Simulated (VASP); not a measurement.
## Geometry relaxation, with input and output: Ge (part 2 of 6)

The same run, continued: Ge (Imma, 4 atoms in the cell); Kohn-Sham DFT of a periodic cell, LDA, VASP PAW LDA potentials, recommended, no spin polarisation (VASP 6.6.1); cutoff 220 eV, 3×2×3 k-mesh, Gaussian smearing of 0.02 eV. The structure was built on a prototype by a generator; it need not be a known phase.

Geometry of the input (Å; fractional positions):
```
4.0394  0.0000  -0.0000
0.0000  5.7125  0.0000
0.0000  0.0000  3.9810
Ge 0.0000  0.0000  0.0000
Ge 0.5000  0.5000  0.5000
Ge -0.0000  0.2500  0.5000
Ge 0.5000  0.7500  0.0000
```

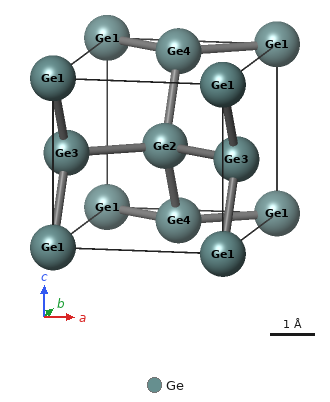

*The starting structure (ball-and-stick view of the cell of the calculation, seen slightly off an axis; atoms are numbered from 1 in the order of the input).*

## OSZICAR, continued
```
RMM:  14    -0.196301732852E+02    0.10723E-06   -0.92218E-07   319   0.580E-03
  13 F= -.19630173E+02 E0= -.19630173E+02  d E =0.361078E+00
       N       E                     dE             d eps       ncg     rms          rms(c)
DAV:   1    -0.308870424932E+02   -0.11257E+02   -0.24983E+02   584   0.232E+02    0.195E+01
RMM:   2    -0.233671034583E+02    0.75199E+01   -0.25532E+01   591   0.527E+01    0.105E+01
RMM:   3    -0.201064285306E+02    0.32607E+01   -0.92193E+00   588   0.288E+01    0.139E+00
RMM:   4    -0.201107291400E+02   -0.43006E-02   -0.14323E+00   601   0.997E+00    0.853E-01
RMM:   5    -0.201333403975E+02   -0.22611E-01   -0.40027E-01   633   0.464E+00    0.556E-01
RMM:   6    -0.201344386412E+02   -0.10982E-02   -0.59218E-02   594   0.228E+00    0.145E-01
RMM:   7    -0.201356391271E+02   -0.12005E-02   -0.22717E-02   628   0.108E+00    0.118E-01
RMM:   8    -0.201359682009E+02   -0.32907E-03   -0.33177E-03   627   0.389E-01    0.119E-01
RMM:   9    -0.201360315200E+02   -0.63319E-04   -0.60613E-04   650   0.156E-01    0.358E-02
RMM:  10    -0.201360052057E+02    0.26314E-04   -0.20685E-04   585   0.135E-01    0.324E-02
RMM:  11    -0.201360102128E+02   -0.50071E-05   -0.48854E-05   548   0.403E-02    0.211E-02
RMM:  12    -0.201360122968E+02   -0.20840E-05   -0.84919E-06   422   0.176E-02    0.275E-02
RMM:  13    -0.201360093604E+02    0.29365E-05   -0.96037E-06   587   0.323E-02    0.186E-03
RMM:  14    -0.201360093994E+02   -0.38992E-07   -0.14142E-06   321   0.101E-02
  14 F= -.20136009E+02 E0= -.20135383E+02  d E =-.144759E+00
       N       E                     dE             d eps       ncg     rms          rms(c)
DAV:   1    -0.202424960458E+02   -0.10649E+00   -0.28664E+00   600   0.161E+01    0.176E+00
RMM:   2    -0.201810361907E+02    0.61460E-01   -0.14210E-01   591   0.377E+00    0.958E-01
RMM:   3    -0.201561270394E+02    0.24909E-01   -0.59245E-02   590   0.209E+00    0.144E-01
RMM:   4    -0.201563493387E+02   -0.22230E-03   -0.11279E-02   610   0.892E-01    0.109E-01
RMM:   5    -0.201565655481E+02   -0.21621E-03   -0.25538E-03   635   0.357E-01    0.750E-02
RMM:   6    -0.201565938551E+02   -0.28307E-04   -0.45247E-04   593   0.210E-01    0.272E-02
RMM:   7    -0.201565806578E+02    0.13197E-04   -0.17035E-04   596   0.121E-01    0.104E-02
RMM:   8    -0.201565859620E+02   -0.53042E-05   -0.51914E-05   598   0.488E-02    0.128E-02
RMM:   9    -0.201565865497E+02   -0.58773E-06   -0.65917E-06   425   0.163E-02
  15 F= -.20156587E+02 E0= -.20155948E+02  d E =-.205772E-01
       N       E                     dE             d eps       ncg     rms          rms(c)
DAV:   1    -0.202021812619E+02   -0.45595E-01   -0.10348E+00   660   0.979E+00    0.106E+00
RMM:   2    -0.201813526965E+02    0.20829E-01   -0.45618E-02   590   0.216E+00    0.578E-01
RMM:   3    -0.201728570246E+02    0.84957E-02   -0.19151E-02   586   0.120E+00    0.798E-02
RMM:   4    -0.201729253133E+02   -0.68289E-04   -0.35271E-03   609   0.489E-01    0.572E-02
RMM:   5    -0.201729917929E+02   -0.66480E-04   -0.74886E-04   628   0.192E-01    0.404E-02
RMM:   6    -0.201730010828E+02   -0.92899E-05   -0.14794E-04   584   0.122E-01    0.173E-02
RMM:   7    -0.201729965475E+02    0.45353E-05   -0.54444E-05   594   0.678E-02    0.452E-03
RMM:   8    -0.201729982968E+02   -0.17493E-05   -0.17120E-05   531   0.279E-02    0.553E-03
RMM:   9    -0.201729985295E+02   -0.23276E-06   -0.23466E-06   347   0.109E-02
  16 F= -.20172999E+02 E0= -.20172998E+02  d E =-.369891E-01
       N       E                     dE             d eps       ncg     rms          rms(c)
DAV:   1    -0.203311487556E+02   -0.15815E+00   -0.41236E+00   674   0.193E+01    0.213E+00
RMM:   2    -0.202383871753E+02    0.92762E-01   -0.19506E-01   590   0.443E+00    0.116E+00
RMM:   3    -0.202018535883E+02    0.36534E-01   -0.84335E-02   590   0.250E+00    0.174E-01
RMM:   4    -0.202020007885E+02   -0.14720E-03   -0.14904E-02   608   0.103E+00    0.124E-01
RMM:   5    -0.202022698961E+02   -0.26911E-03   -0.32980E-03   625   0.408E-01    0.816E-02
RMM:   6    -0.202023024058E+02   -0.32510E-04   -0.55621E-04   592   0.228E-01    0.268E-02
RMM:   7    -0.202022932492E+02    0.91566E-05   -0.21346E-04   596   0.132E-01    0.118E-02
RMM:   8    -0.202022997969E+02   -0.65478E-05   -0.66562E-05   619   0.564E-02    0.151E-02
RMM:   9    -0.202023008328E+02   -0.10359E-05   -0.82081E-06   452   0.203E-02    0.120E-02
RMM:  10    -0.202023004394E+02    0.39335E-06   -0.52106E-06   513   0.238E-02
  17 F= -.20202300E+02 E0= -.20202300E+02  d E =-.662910E-01
       N       E                     dE             d eps       ncg     rms          rms(c)
DAV:   1    -0.207257994062E+02   -0.52350E+00   -0.16433E+01   668   0.377E+01    0.435E+00
RMM:   2    -0.203409341796E+02    0.38487E+00   -0.79476E-01   590   0.882E+00    0.236E+00
RMM:   3    -0.201893285472E+02    0.15161E+00   -0.33547E-01   591   0.487E+00    0.363E-01
RMM:   4    -0.201899489154E+02   -0.62037E-03   -0.59761E-02   606   0.210E+00    0.259E-01
RMM:   5    -0.201910005238E+02   -0.10516E-02   -0.12912E-02   624   0.813E-01    0.165E-01
RMM:   6    -0.201911186988E+02   -0.11818E-03   -0.21360E-03   594   0.451E-01    0.468E-02
RMM:   7    -0.201910884019E+02    0.30297E-04   -0.80186E-04   596   0.262E-01    0.243E-02
RMM:   8    -0.201911143346E+02   -0.25933E-04   -0.25580E-04   649   0.110E-01    0.296E-02
RMM:   9    -0.201911182867E+02   -0.39521E-05   -0.33128E-05   550   0.373E-02    0.283E-02
RMM:  10    -0.201911162878E+02    0.19989E-05   -0.11766E-05   587   0.345E-02    0.417E-03
RMM:  11    -0.201911177498E+02   -0.14620E-05   -0.56564E-06   495   0.231E-02    0.475E-02
RMM:  12    -0.201911164124E+02    0.13374E-05   -0.22613E-06   337   0.144E-02    0.181E-02
RMM:  13    -0.201911162955E+02    0.11690E-06   -0.79425E-07   314   0.658E-03
  18 F= -.20191116E+02 E0= -.20191116E+02  d E =-.551069E-01
       N       E                     dE             d eps       ncg     rms          rms(c)
DAV:   1    -0.203989098894E+02   -0.20779E+00   -0.62414E+00   632   0.259E+01    0.257E+00
RMM:   2    -0.202628535160E+02    0.13606E+00   -0.31730E-01   589   0.586E+00    0.140E+00
RMM:   3    -0.202086892190E+02    0.54164E-01   -0.13313E-01   591   0.331E+00    0.202E-01
RMM:   4    -0.202088932727E+02   -0.20405E-03   -0.22907E-02   609   0.125E+00    0.144E-01
RMM:   5    -0.202093070166E+02   -0.41374E-03   -0.51836E-03   627   0.510E-01    0.999E-02
RMM:   6    -0.202093526129E+02   -0.45596E-04   -0.92230E-04   592   0.300E-01    0.392E-02
RMM:   7    -0.202093303364E+02    0.22277E-04   -0.33318E-04   599   0.168E-01    0.148E-02
RMM:   8    -0.202093407519E+02   -0.10415E-04   -0.10201E-04   623   0.694E-02    0.184E-02
RMM:   9    -0.202093422330E+02   -0.14811E-05   -0.12687E-05   486   0.240E-02    0.137E-02
RMM:  10    -0.202093418267E+02    0.40630E-06   -0.77354E-06   572   0.293E-02
  19 F= -.20209342E+02 E0= -.20209342E+02  d E =-.733324E-01
       N       E                     dE             d eps       ncg     rms          rms(c)
DAV:   1    -0.202576026876E+02   -0.48260E-01   -0.47658E-01   601   0.841E+00    0.101E+00
RMM:   2    -0.202368187442E+02    0.20784E-01   -0.43840E-02   591   0.221E+00    0.549E-01
RMM:   3    -0.202282801726E+02    0.85386E-02   -0.18143E-02   590   0.118E+00    0.789E-02
RMM:   4    -0.202282672605E+02    0.12912E-04   -0.26894E-03   603   0.424E-01    0.566E-02
RMM:   5    -0.202282919176E+02   -0.24657E-04   -0.55599E-04   601   0.174E-01    0.351E-02
RMM:   6    -0.202282974794E+02   -0.55618E-05   -0.10354E-04   610   0.866E-02    0.555E-03
RMM:   7    -0.202282987636E+02   -0.12842E-05   -0.30885E-05   597   0.463E-02    0.559E-03
RMM:   8    -0.202282996314E+02   -0.86779E-06   -0.85132E-06   473   0.204E-02
  20 F= -.20228300E+02 E0= -.20228300E+02  d E =-.189578E-01
       N       E                     dE             d eps       ncg     rms          rms(c)
DAV:   1    -0.205143626620E+02   -0.28606E+00   -0.42920E+00   667   0.255E+01    0.298E+00
RMM:   2    -0.203309507085E+02    0.18341E+00   -0.39064E-01   590   0.656E+00    0.162E+00
RMM:   3    -0.202560530038E+02    0.74898E-01   -0.16404E-01   590   0.356E+00    0.230E-01
RMM:   4    -0.202559065687E+02    0.14644E-03   -0.24078E-02   606   0.126E+00    0.163E-01
RMM:   5    -0.202561223999E+02   -0.21583E-03   -0.49408E-03   608   0.515E-01    0.102E-01
RMM:   6    -0.202561711222E+02   -0.48722E-04   -0.91040E-04   613   0.253E-01    0.163E-02
RMM:   7    -0.202561842509E+02   -0.13129E-04   -0.27150E-04   596   0.132E-01    0.153E-02
RMM:   8    -0.202561914028E+02   -0.71519E-05   -0.71751E-05   617   0.591E-02    0.178E-02
RMM:   9    -0.202561923672E+02   -0.96438E-06   -0.13065E-05   471   0.240E-02    0.233E-02
RMM:  10    -0.202561925773E+02   -0.21016E-06   -0.30173E-06   409   0.112E-02
  21 F= -.20256193E+02 E0= -.20256193E+02  d E =-.468508E-01
       N       E                     dE             d eps       ncg     rms          rms(c)
DAV:   1    -0.202587775006E+02   -0.25851E-02   -0.34817E-02   560   0.223E+00    0.274E-01
RMM:   2    -0.202572965856E+02    0.14809E-02   -0.31641E-03   591   0.595E-01    0.149E-01
RMM:   3    -0.202566751068E+02    0.62148E-03   -0.12651E-03   590   0.308E-01    0.208E-02
RMM:   4    -0.202566743668E+02    0.74004E-06   -0.19114E-04   610   0.112E-01    0.139E-02
RMM:   5    -0.202566759747E+02   -0.16079E-05   -0.40002E-05   593   0.465E-02    0.894E-03
RMM:   6    -0.202566764460E+02   -0.47130E-06   -0.75436E-06   509   0.229E-02
  22 F= -.20256676E+02 E0= -.20256676E+02  d E =-.473346E-01
       N       E                     dE             d eps       ncg     rms          rms(c)
DAV:   1    -0.202651419500E+02   -0.84660E-02   -0.13921E-01   645   0.446E+00    0.542E-01
RMM:   2    -0.202591445233E+02    0.59974E-02   -0.13031E-02   591   0.119E+00    0.295E-01
RMM:   3    -0.202566704055E+02    0.24741E-02   -0.53573E-03   590   0.636E-01    0.420E-02
RMM:   4    -0.202566668677E+02    0.35378E-05   -0.78457E-04   611   0.226E-01    0.292E-02
RMM:   5    -0.202566730832E+02   -0.62155E-05   -0.16432E-04   608   0.948E-02    0.180E-02
RMM:   6    -0.202566750570E+02   -0.19738E-05   -0.32360E-05   610   0.456E-02    0.299E-03
RMM:   7    -0.202566754628E+02   -0.40573E-06   -0.88397E-06   493   0.231E-02
  23 F= -.20256675E+02 E0= -.20256666E+02  d E =-.473336E-01
       N       E                     dE             d eps       ncg     rms          rms(c)
DAV:   1    -0.202590569827E+02   -0.23819E-02   -0.36199E-02   590   0.225E+00    0.279E-01
RMM:   2    -0.202574713802E+02    0.15856E-02   -0.33488E-03   590   0.612E-01    0.151E-01
RMM:   3    -0.202568234984E+02    0.64788E-03   -0.13585E-03   590   0.319E-01    0.220E-02
RMM:   4    -0.202568216255E+02    0.18729E-05   -0.19793E-04   610   0.114E-01    0.146E-02
RMM:   5    -0.202568231324E+02   -0.15070E-05   -0.40753E-05   594   0.476E-02    0.904E-03
RMM:   6    -0.202568237015E+02   -0.56908E-06   -0.81532E-06   511   0.229E-02
  24 F= -.20256824E+02 E0= -.20256824E+02  d E =-.474819E-01
       N       E                     dE             d eps       ncg     rms          rms(c)
DAV:   1    -0.202622738214E+02   -0.54507E-02   -0.14106E-01   600   0.299E+00    0.230E-01
RMM:   2    -0.202612770087E+02    0.99681E-03   -0.33494E-03   587   0.575E-01    0.124E-01
RMM:   3    -0.202608676189E+02    0.40939E-03   -0.11313E-03   591   0.294E-01    0.193E-02
RMM:   4    -0.202608750096E+02   -0.73907E-05   -0.22359E-04   607   0.130E-01    0.125E-02
RMM:   5    -0.202608795245E+02   -0.45149E-05   -0.52109E-05   611   0.550E-02    0.856E-03
RMM:   6    -0.202608802751E+02   -0.75062E-06   -0.11559E-05   580   0.350E-02    0.330E-03
RMM:   7    -0.202608800472E+02    0.22791E-06   -0.46661E-06   445   0.194E-02
  25 F= -.20260880E+02 E0= -.20260880E+02  d E =-.405635E-02
       N       E                     dE             d eps       ncg     rms          rms(c)
DAV:   1    -0.202811908365E+02   -0.20311E-01   -0.12673E+00   603   0.887E+00    0.693E-01
RMM:   2    -0.202721768505E+02    0.90140E-02   -0.30403E-02   588   0.172E+00    0.374E-01
RMM:   3    -0.202684753121E+02    0.37015E-02   -0.10286E-02   591   0.882E-01    0.582E-02
RMM:   4    -0.202685482082E+02   -0.72896E-04   -0.20557E-03   603   0.399E-01    0.377E-02
RMM:   5    -0.202685906444E+02   -0.42436E-04   -0.48335E-04   615   0.170E-01    0.257E-02
RMM:   6    -0.202685979364E+02   -0.72920E-05   -0.11108E-04   592   0.110E-01    0.100E-02
RMM:   7    -0.202685952833E+02    0.26532E-05   -0.40092E-05   591   0.601E-02    0.609E-03
RMM:   8    -0.202685964629E+02   -0.11796E-05   -0.12178E-05   504   0.257E-02    0.736E-03
RMM:   9    -0.202685966396E+02   -0.17672E-06   -0.17048E-06   331   0.965E-03
  26 F= -.20268597E+02 E0= -.20268597E+02  d E =-.117729E-01
       N       E                     dE             d eps       ncg     rms          rms(c)
DAV:   1    -0.203154318847E+02   -0.46835E-01   -0.50424E+00   611   0.174E+01    0.139E+00
RMM:   2    -0.202786292777E+02    0.36803E-01   -0.11580E-01   589   0.328E+00    0.755E-01
RMM:   3    -0.202634919304E+02    0.15137E-01   -0.41280E-02   592   0.174E+00    0.116E-01
RMM:   4    -0.202637719971E+02   -0.28007E-03   -0.80916E-03   600   0.809E-01    0.778E-02
RMM:   5    -0.202639497127E+02   -0.17772E-03   -0.19828E-03   618   0.344E-01    0.529E-02
RMM:   6    -0.202639814323E+02   -0.31720E-04   -0.47320E-04   592   0.229E-01    0.217E-02
RMM:   7    -0.202639677978E+02    0.13634E-04   -0.16278E-04   592   0.123E-01    0.111E-02
RMM:   8    -0.202639730332E+02   -0.52354E-05   -0.49979E-05   603   0.516E-02    0.133E-02
RMM:   9    -0.202639737166E+02   -0.68335E-06   -0.60300E-06   426   0.173E-02
  27 F= -.20263974E+02 E0= -.20263974E+02  d E =-.715002E-02
       N       E                     dE             d eps       ncg     rms          rms(c)
DAV:   1    -0.202959545723E+02   -0.31982E-01   -0.25179E+00   658   0.131E+01    0.976E-01
RMM:   2    -0.202774091459E+02    0.18545E-01   -0.56169E-02   589   0.239E+00    0.529E-01
RMM:   3    -0.202698844189E+02    0.75247E-02   -0.20474E-02   591   0.129E+00    0.786E-02
RMM:   4    -0.202699432760E+02   -0.58857E-04   -0.35771E-03   603   0.510E-01    0.490E-02
RMM:   5    -0.202700150144E+02   -0.71738E-04   -0.86909E-04   618   0.216E-01    0.345E-02
RMM:   6    -0.202700250835E+02   -0.10069E-04   -0.14490E-04   594   0.116E-01    0.118E-02
RMM:   7    -0.202700229040E+02    0.21795E-05   -0.57561E-05   596   0.685E-02    0.828E-03
RMM:   8    -0.202700246727E+02   -0.17687E-05   -0.16999E-05   531   0.288E-02    0.113E-02
RMM:   9    -0.202700248435E+02   -0.17078E-06   -0.19662E-06   329   0.104E-02
  28 F= -.20270025E+02 E0= -.20270025E+02  d E =-.132011E-01
       N       E                     dE             d eps       ncg     rms          rms(c)
DAV:   1    -0.202701399810E+02   -0.11531E-03   -0.11112E-02   560   0.841E-01    0.692E-02
RMM:   2    -0.202700571761E+02    0.82805E-04   -0.27473E-04   588   0.165E-01    0.376E-02
RMM:   3    -0.202700224145E+02    0.34762E-04   -0.91646E-05   591   0.848E-02    0.520E-03
RMM:   4    -0.202700229565E+02   -0.54205E-06   -0.17765E-05   596   0.370E-02    0.327E-03
RMM:   5    -0.202700233122E+02   -0.35571E-06   -0.42058E-06   407   0.160E-02
  29 F= -.20270023E+02 E0= -.20270023E+02  d E =-.131996E-01
       N       E                     dE             d eps       ncg     rms          rms(c)
DAV:   1    -0.202700567827E+02   -0.33826E-04   -0.26777E-03   626   0.411E-01    0.312E-02
RMM:   2    -0.202700388732E+02    0.17910E-04   -0.61232E-05   585   0.769E-02    0.170E-02
RMM:   3    -0.202700311101E+02    0.77631E-05   -0.20722E-05   589   0.400E-02    0.249E-03
RMM:   4    -0.202700312589E+02   -0.14879E-06   -0.41825E-06   431   0.175E-02
  30 F= -.20270031E+02 E0= -.20270031E+02  d E =-.132076E-01
```

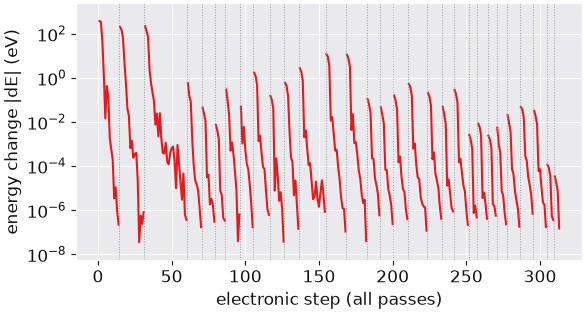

*Convergence of the self-consistent field: energy change |dE| against the electronic step. Each stretch between dotted lines is the SCF of one geometry step of a relaxation.*

The 30 ionic steps take 4 to 29 electronic steps each. The density is held fixed in the first few steps, and dE rises again when its update begins.

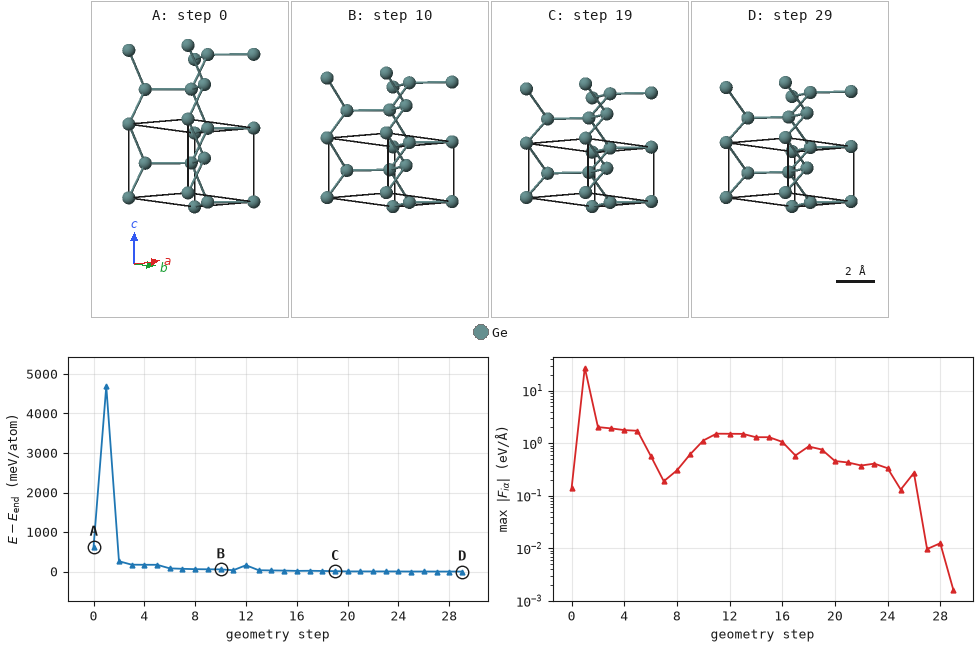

*Frames of the relaxation (ball-and-stick view of the cell of the calculation, repeated 1 × 1 × 2, seen at an oblique angle) above the curves, on which the letters mark them (steps are counted from 0).*

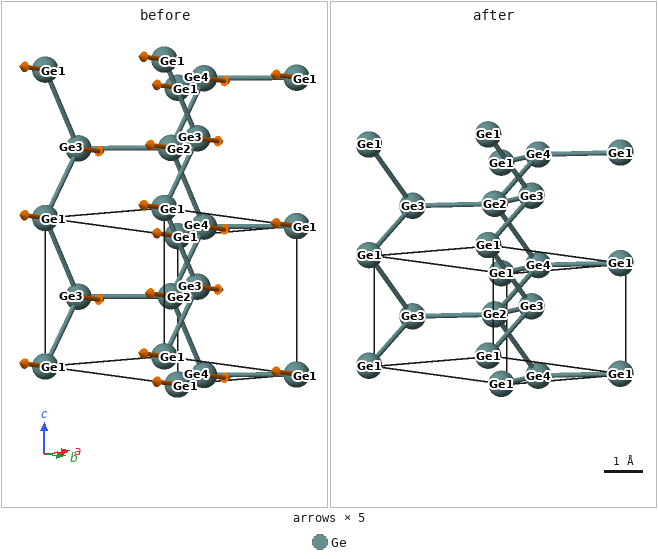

*Before (left) and after (right) the relaxation, at one scale (ball-and-stick view of the cell of the calculation, repeated 1 × 1 × 2, seen at an oblique angle). The orange arrows give the displacements (without the part carried along by the change of the cell), magnified 5 times.*

After 29 geometry steps the energy has fallen by 627 meV per atom. Largest force component: 0.14 eV/Å at the start, 0.0016 eV/Å at the end. The largest moves relative to the cell, 0.23 Å, are those of Ge1, Ge2, Ge3 and Ge4. The drawn cell changes as follows: a stays at 4.039 Å, b stays at 5.713 Å, c 3.981 → 2.967 Å (−25.5 %); the volume changes by −25.5 %. Among the contacts that change: Ge1–Ge4 2.474 → 2.243 Å, Ge1–Ge3 2.450 → 2.394 Å. Among the angles that change: Ge3–Ge1–Ge3 108.7° → 76.6°, Ge4–Ge1–Ge4 109.5° → 128.4°. The space group stays Imma (No. 74). (Atoms are counted from 1 in the order of the input.)

## Parts of OUTCAR
```
SYSTEM = Ge
   EDIFF = 1E-6
   EDIFFG = -0.005
   ENCUT = 220
   IBRION = 2
   ISIF = 3
   ISMEAR = 0
   LASPH = .TRUE.
   LREAL = .FALSE.
   NELM = 100
   NSW = 60
   PREC = Accurate

 ion  position               nearest neighbor table
   1  0.000  0.000  0.000-   3 2.45   3 2.45   4 2.47   4 2.47
   2  0.500  0.500  0.500-   4 2.45   4 2.45   3 2.47   3 2.47
   3  0.000  0.250  0.500-   1 2.45   1 2.45   2 2.47   2 2.47
   4  0.500  0.750  0.000-   2 2.45   2 2.45   1 2.47   1 2.47

  LATTYP: Found a simple orthorhombic cell.
 ALAT       =     3.9810006700
 B/A-ratio  =     1.0146595450
 C/A-ratio  =     1.4349452898

  Lattice vectors:

 A1 = (   0.0000000000,   0.0000000000,   3.9810006700)
 A2 = (   4.0393603286,   0.0000000000,   0.0000000000)
 A3 = (   0.0000000000,   5.7125181600,   0.0000000000)

Analysis of symmetry for initial positions (statically):
=====================================================================
 Subroutine PRICEL returns following result:
```

(Continued in part 3 of 6.)

The LDA cell relaxation behind this (4 atoms in its input) needed 84 s (wall time) on one MPI rank of Intel Xeon 6975P-C (Granite Rapids). The command was `mpirun -np 1 vasp_std > vasp.out`. The host was shared with other jobs.

Refining the calculation:

There is a fault in the input of the VASP run above. ENCUT = 220 eV lies below the default cutoff (ENMAX) of the Ge_d potential. An incomplete basis shows most in the stress, where it acts as a false pressure (Pulay stress), and so also in a relaxed cell. The usual choice for stresses is about 1.3 times the largest ENMAX.

The run was repeated with this line in the INCAR, and nothing else changed:

```
ENCUT = 410
```

|  | first run | second run |
| --- | --- | --- |
| relaxed volume per atom (Å³) | 17.12 | 23.13 |
| relaxed length of the third cell vector (Å) | 2.967 | 4.010 |

With the change the relaxed volume per atom grows by 6.01 Å³ (35 %). As far as this setting goes, the second run's values are the better ones. The other settings and the input cell are as before, and weren't tested. The table's cell vectors are those of the input file, which needn't be the axes named or drawn above. Both runs hold part of the cell fixed (LATTICE_CONSTRAINTS).

Both runs used VASP 6.6.1, the later one in a build with local bug fixes that don't change this comparison. The second took 29 s on one core of an Intel Xeon 6975P-C, on a shared host.
